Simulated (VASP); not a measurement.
# Zn4Te3O: geometry relaxation (part 3 of 4)

Continued. System: Zn4Te3O (P1, 8 atoms in the cell). Method: Kohn-Sham DFT of a periodic cell, PBE, VASP PAW PBE potentials, recommended, no spin polarisation (VASP 6.6.1); cutoff 520 eV, 6×6×6 k-mesh, Gaussian smearing of 0.15 eV. The structure was built on a prototype by a generator; it need not be a known phase.

Geometry of the input (Å; fractional positions):
```
-2.9167  2.9988  5.5402
2.9653  -2.9968  5.5642
2.8396  2.9198  -5.5392
Zn 0.6562  0.7078  0.5783
Zn 0.0946  0.1229  0.4054
Zn 0.3050  0.9002  0.0194
Zn 0.9083  0.2900  0.9989
Te 0.4851  0.5083  0.0048
Te 0.2501  0.7736  0.5058
Te 0.7539  0.2551  0.5307
O  0.0033  0.0089  0.0110
```

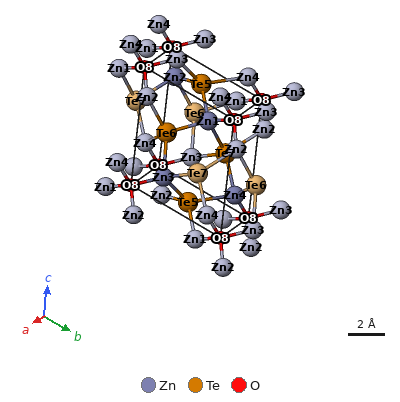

**Figure 1.** The starting structure (ball-and-stick view of the cell of the calculation, set on other vectors, seen slightly off an axis; neighbours outside the cell are drawn fainter; atoms are numbered from 1 in the order of the input). An atom can appear more than once, as a periodic image.

## Parts of OUTCAR, continued
```
------------------------ aborting loop because EDIFF is reached ----------------------------------------

  FORCE on cell =-STRESS in cart. coord.  units (eV):
  Direction    XX          YY          ZZ          XY          YZ          ZX
  --------------------------------------------------------------------------------------
  -------------------------------------------------------------------------------------
  Total       -1.3063957     -1.9955595     -1.2519279      0.3475454      0.1913094      0.2885408
  in kB      -10.5657993    -16.1395824    -10.1252778      2.8108593      1.5472625      2.3336454
  external PRESSURE =     -12.2768865 kB  Pullay stress =       0.0000000 kB

 VOLUME and BASIS-vectors are now :
 -----------------------------------------------------------------------------
  energy-cutoff  :      520.00
  volume of cell :      198.10
      direct lattice vectors                 reciprocal lattice vectors
    -2.995975431  2.982137269  5.611442653     0.001716619  0.167554900  0.090078660
     2.940825899 -3.050762271  5.618665831     0.170161619  0.001800965  0.089892981
     2.951636333  3.005883412 -5.647478880     0.170999132  0.168277519  0.001868065

 POSITION                                       TOTAL-FORCE (eV/Angst)
 -----------------------------------------------------------------------------------
      1.80703      1.59007      4.38210        -0.175638      0.464364     -0.275956
      1.29665      1.14587     -1.12679        -0.099439     -0.068312     -0.489093
      1.77830     -1.77711      6.70140        -0.083222     -0.161293      0.459141
     -1.82574      1.81812      6.75998         0.368165     -0.077249      0.419556
      0.03030     -0.07522      5.57816        -0.166240      0.265092      0.260112
      3.04606     -0.11084      2.83623         0.072180      0.049120     -0.555957
      0.04558      3.01458      2.71131         0.045090     -0.411224      0.420303
     -2.97649      2.97748      5.60467         0.039104     -0.060499     -0.238106
 -----------------------------------------------------------------------------------
    total drift:                               -0.000291     -0.014613      0.017927

  FREE ENERGIE OF THE ION-ELECTRON SYSTEM (eV)
  ---------------------------------------------------
  free  energy   TOTEN  =       -23.3561432851 eV

  energy  without entropy=      -23.3540510970  energy(sigma->0) =      -23.35509719

--------------------------------------- Ionic step        3  -------------------------------------------

 number of electron      71.9999984 magnetization

------------------------ aborting loop because EDIFF is reached ----------------------------------------

  FORCE on cell =-STRESS in cart. coord.  units (eV):
  Direction    XX          YY          ZZ          XY          YZ          ZX
  --------------------------------------------------------------------------------------
  -------------------------------------------------------------------------------------
  Total       -2.3827235     -3.0358819     -2.0635765      0.2057168      0.5145396      0.7645013
  in kB      -19.0140307    -24.2262069    -16.4672513      1.6416112      4.1060042      6.1006876
  external PRESSURE =     -19.9024963 kB  Pullay stress =       0.0000000 kB

 VOLUME and BASIS-vectors are now :
 -----------------------------------------------------------------------------
  energy-cutoff  :      520.00
  volume of cell :      200.78
      direct lattice vectors                 reciprocal lattice vectors
    -3.024405346  2.976159387  5.636977619     0.001672221  0.167056805  0.090096117
     2.932061817 -3.070102045  5.638182903     0.169550161  0.001658637  0.090092968
     2.991792507  3.036755944 -5.686301496     0.169773110  0.167252330  0.002783958

 POSITION                                       TOTAL-FORCE (eV/Angst)
 -----------------------------------------------------------------------------------
      1.79986      1.60984      4.38603        -0.116689      0.306911     -0.266363
      1.31721      1.16282     -1.15891        -0.198015     -0.149644     -0.320424
      1.75795     -1.79533      6.74110        -0.048057     -0.216664      0.333282
     -1.83771      1.80625      6.79867         0.196062     -0.082479      0.336224
      0.00315     -0.08263      5.60986        -0.083036      0.223226      0.170452
      3.06244     -0.11773      2.81747        -0.042174      0.159573     -0.376944
      0.03855      3.00330      2.73110         0.114745     -0.246004      0.292395
     -0.02341      6.00101     -0.06091         0.177164      0.005080     -0.168622
 -----------------------------------------------------------------------------------
    total drift:                                0.019181     -0.014827     -0.016468

  FREE ENERGIE OF THE ION-ELECTRON SYSTEM (eV)
  ---------------------------------------------------
  free  energy   TOTEN  =       -23.3787427917 eV

  energy  without entropy=      -23.3767617243  energy(sigma->0) =      -23.37775226

[... ionic steps 4 to 17 ...]

--------------------------------------- Ionic step       18  -------------------------------------------

 number of electron      71.9999991 magnetization

------------------------ aborting loop because EDIFF is reached ----------------------------------------

  FORCE on cell =-STRESS in cart. coord.  units (eV):
  Direction    XX          YY          ZZ          XY          YZ          ZX
  --------------------------------------------------------------------------------------
  -------------------------------------------------------------------------------------
  Total        0.1462929      0.1090197     -0.0003143     -0.0106835      0.0407851      0.0870096
  in kB        1.2196794      0.9089237     -0.0026202     -0.0890712      0.3400354      0.7254205
  external PRESSURE =       0.7086610 kB  Pullay stress =       0.0000000 kB

 VOLUME and BASIS-vectors are now :
 -----------------------------------------------------------------------------
  energy-cutoff  :      520.00
  volume of cell :      192.17
      direct lattice vectors                 reciprocal lattice vectors
    -2.912504200  2.910780669  5.669805950    -0.000006624  0.171784952  0.088178042
     2.908818549 -2.909668200  5.668718288     0.171757465 -0.000041293  0.088250734
     2.914041794  2.910588939 -5.670074608     0.171709756  0.171735529  0.000038966

 POSITION                                       TOTAL-FORCE (eV/Angst)
 -----------------------------------------------------------------------------------
      1.80389      1.71654      4.43781         0.003059     -0.005379      0.007613
      1.23891      1.14800     -1.24545        -0.008201     -0.002816      0.008672
      1.78702     -1.75148      6.85173         0.013331     -0.015188      0.011524
     -1.68621      1.72504      6.87596        -0.015252     -0.008092     -0.019807
      0.05343     -0.01991      5.64713         0.001283      0.020315     -0.007549
      2.97198     -0.01858      2.81073         0.020599     -0.018168      0.009033
      0.06435      2.87570      2.81324        -0.015150      0.061619     -0.013330
     -2.85108      2.89715      5.64812         0.000331     -0.032292      0.003844
 -----------------------------------------------------------------------------------
    total drift:                                0.010866     -0.025095     -0.008864

  FREE ENERGIE OF THE ION-ELECTRON SYSTEM (eV)
  ---------------------------------------------------
  free  energy   TOTEN  =       -23.5640504054 eV

  energy  without entropy=      -23.5632262141  energy(sigma->0) =      -23.56363831

--------------------------------------- Ionic step       19  -------------------------------------------

 number of electron      71.9999991 magnetization

------------------------ aborting loop because EDIFF is reached ----------------------------------------

  FORCE on cell =-STRESS in cart. coord.  units (eV):
  Direction    XX          YY          ZZ          XY          YZ          ZX
  --------------------------------------------------------------------------------------
  -------------------------------------------------------------------------------------
  Total        0.0681573      0.0396284     -0.0698637     -0.0119277      0.0266595      0.0813817
  in kB        0.5676483      0.3300454     -0.5818596     -0.0993397      0.2220339      0.6777875
  external PRESSURE =       0.1052780 kB  Pullay stress =       0.0000000 kB

 VOLUME and BASIS-vectors are now :
 -----------------------------------------------------------------------------
  energy-cutoff  :      520.00
  volume of cell :      192.37
      direct lattice vectors                 reciprocal lattice vectors
    -2.913019629  2.911594582  5.672708000    -0.000002486  0.171747990  0.088129380
     2.910304212 -2.910510686  5.672133327     0.171702565 -0.000029378  0.088186890
     2.914161508  2.911035410 -5.672991590     0.171674102  0.171710031  0.000024685

 POSITION                                       TOTAL-FORCE (eV/Angst)
 -----------------------------------------------------------------------------------
      1.80508      1.71558      4.43987         0.001911     -0.001719      0.005950
      1.23977      1.14707     -1.24608        -0.009911      0.001245      0.011150
      1.78763     -1.75109      6.85524         0.017172     -0.014216      0.009299
     -1.68729      1.72711      6.88041        -0.009787     -0.011583     -0.022569
      0.05337     -0.01936      5.65069         0.001985      0.019902     -0.008040
      2.97476     -0.01981      2.81236         0.004503     -0.018914      0.017316
      0.06458      2.87681      2.81507        -0.008610      0.055287     -0.015639
     -2.85235      2.89771      5.65082         0.002737     -0.030002      0.002534
 -----------------------------------------------------------------------------------
    total drift:                                0.000126     -0.030685     -0.002431

  FREE ENERGIE OF THE ION-ELECTRON SYSTEM (eV)
  ---------------------------------------------------
  free  energy   TOTEN  =       -23.5641126419 eV

  energy  without entropy=      -23.5632672526  energy(sigma->0) =      -23.56368995

--------------------------------------- Ionic step       20  -------------------------------------------

 number of electron      71.9999991 magnetization

 Free energy of the ion-electron system (eV)
  ---------------------------------------------------
  ext. energy  EPLUGINS =         0.00000000
  ---------------------------------------------------
  free energy    TOTEN  =       -23.56461308 eV

  energy without entropy =      -23.56376886  energy(sigma->0) =      -23.56419097

 E-fermi :   3.2031     XC(G=0):  -9.3334

 val. band max:        2.9826795850   @ k =   0.0000   0.0000   0.0000
 cond. band min:       3.2917059606   @ k =   0.0000   0.0000   0.0000
 fundamental gap:      0.3090263756
 Fermi energy:         3.2031485681

 k-point     1 :       0.0000    0.0000    0.0000
  band No.  band energies     occupation
      1     -15.2471      2.00000
      2      -8.3842      2.00000
      3      -7.2397      2.00000
      4      -6.9950      2.00000
      5      -3.9133      2.00000
      6      -3.8803      2.00000
      7      -3.8793      2.00000
      8      -3.5723      2.00000
      9      -3.5179      2.00000
     10      -3.5158      2.00000
     11      -3.5149      2.00000
     12      -3.4106      2.00000
     13      -3.4104      2.00000
     14      -3.3604      2.00000
     15      -3.3371      2.00000
     16      -3.3365      2.00000
     17      -3.3345      2.00000
     18      -3.3336      2.00000
     19      -3.3070      2.00000
     20      -3.3064      2.00000
     21      -3.3004      2.00000
     22      -3.1549      2.00000
     23      -3.0624      2.00000
     24      -2.9415      2.00000
     25      -1.7649      2.00000
     26      -1.5970      2.00000
     27      -1.5954      2.00000
     28      -0.2881      2.00000
     29      -0.2869      2.00000
     30      -0.0949      2.00000
     31       0.5532      2.00000
     32       1.0667      2.00000
     33       1.0674      2.00000
     34       2.8723      1.99819
     35       2.8752      1.99801
     36       2.9827      1.96235
     37       3.2917      0.40376
     38       5.7602      0.00000
     39       5.7919      0.00000
     40       7.1337      0.00000
     41       7.6744      0.00000
     42       7.6783      0.00000
     43       8.8209      0.00000

 k-point     2 :       0.1667   -0.0000    0.0000
  band No.  band energies     occupation
      1     -15.2464      2.00000
      2      -8.3106      2.00000
      3      -7.3018      2.00000
      4      -7.0406      2.00000
      5      -3.9033      2.00000
      6      -3.8819      2.00000
      7      -3.8708      2.00000
      8      -3.5675      2.00000
      9      -3.5247      2.00000
     10      -3.5153      2.00000
     11      -3.5072      2.00000
     12      -3.4376      2.00000
     13      -3.4140      2.00000
     14      -3.3652      2.00000
     15      -3.3487      2.00000
     16      -3.3418      2.00000
     17      -3.3327      2.00000
     18      -3.3264      2.00000
     19      -3.3119      2.00000
     20      -3.3057      2.00000
     21      -3.2943      2.00000
     22      -3.1422      2.00000
     23      -3.0811      2.00000
     24      -3.0067      2.00000
     25      -1.7323      2.00000
     26      -1.6321      2.00000
     27      -1.5095      2.00000
     28      -0.3796      2.00000
     29      -0.2460      2.00000
     30       0.0889      2.00000
     31       0.5271      2.00000
     32       1.0886      2.00000
     33       1.3541      2.00000
     34       2.0119      2.00000
     35       2.6277      2.00000
     36       2.9687      1.97290
     37       4.1865      0.00000
     38       6.0053      0.00000
     39       6.2920      0.00000
     40       6.8623      0.00000
     41       7.2813      0.00000
     42       7.4890      0.00000
     43       8.2398      0.00000
```

(Continued in part 4 of 4.)

The PBE cell relaxation behind this (8 atoms in its input) took 21 min on 8 MPI ranks of Intel Xeon Platinum 8488C (Sapphire Rapids). Command: `mpirun -np 8 vasp_std > vasp.out`. The host was shared with other jobs.

Follow-up:

The output of the VASP run above holds a warning:

```
You have a (more or less) 'small supercell' and for smaller cells
it is recommended to use the reciprocal-space projection scheme!
The real-space optimization is not efficient for small cells and it
is also less accurate ...
Therefore, set LREAL=.FALSE. in the INCAR file.
```

LREAL = Auto evaluates the projectors on a real-space grid. That approximation is meant to save time in large cells, and LREAL = .FALSE. avoids its error.

So the calculation was run again with this line in the INCAR, and nothing else changed:

```
LREAL = .FALSE.
```

The warning no longer appears.

|  | first run | second run |
| --- | --- | --- |
| energy per atom, σ → 0 (eV) | -2.9455 | -2.9452 |

Here the values hardly move, which could only be known by checking.

Both runs used VASP 6.6.1, the later one in a build with local bug fixes. The second took 83 min on one core of an Intel Xeon 6975P-C, on a shared host.
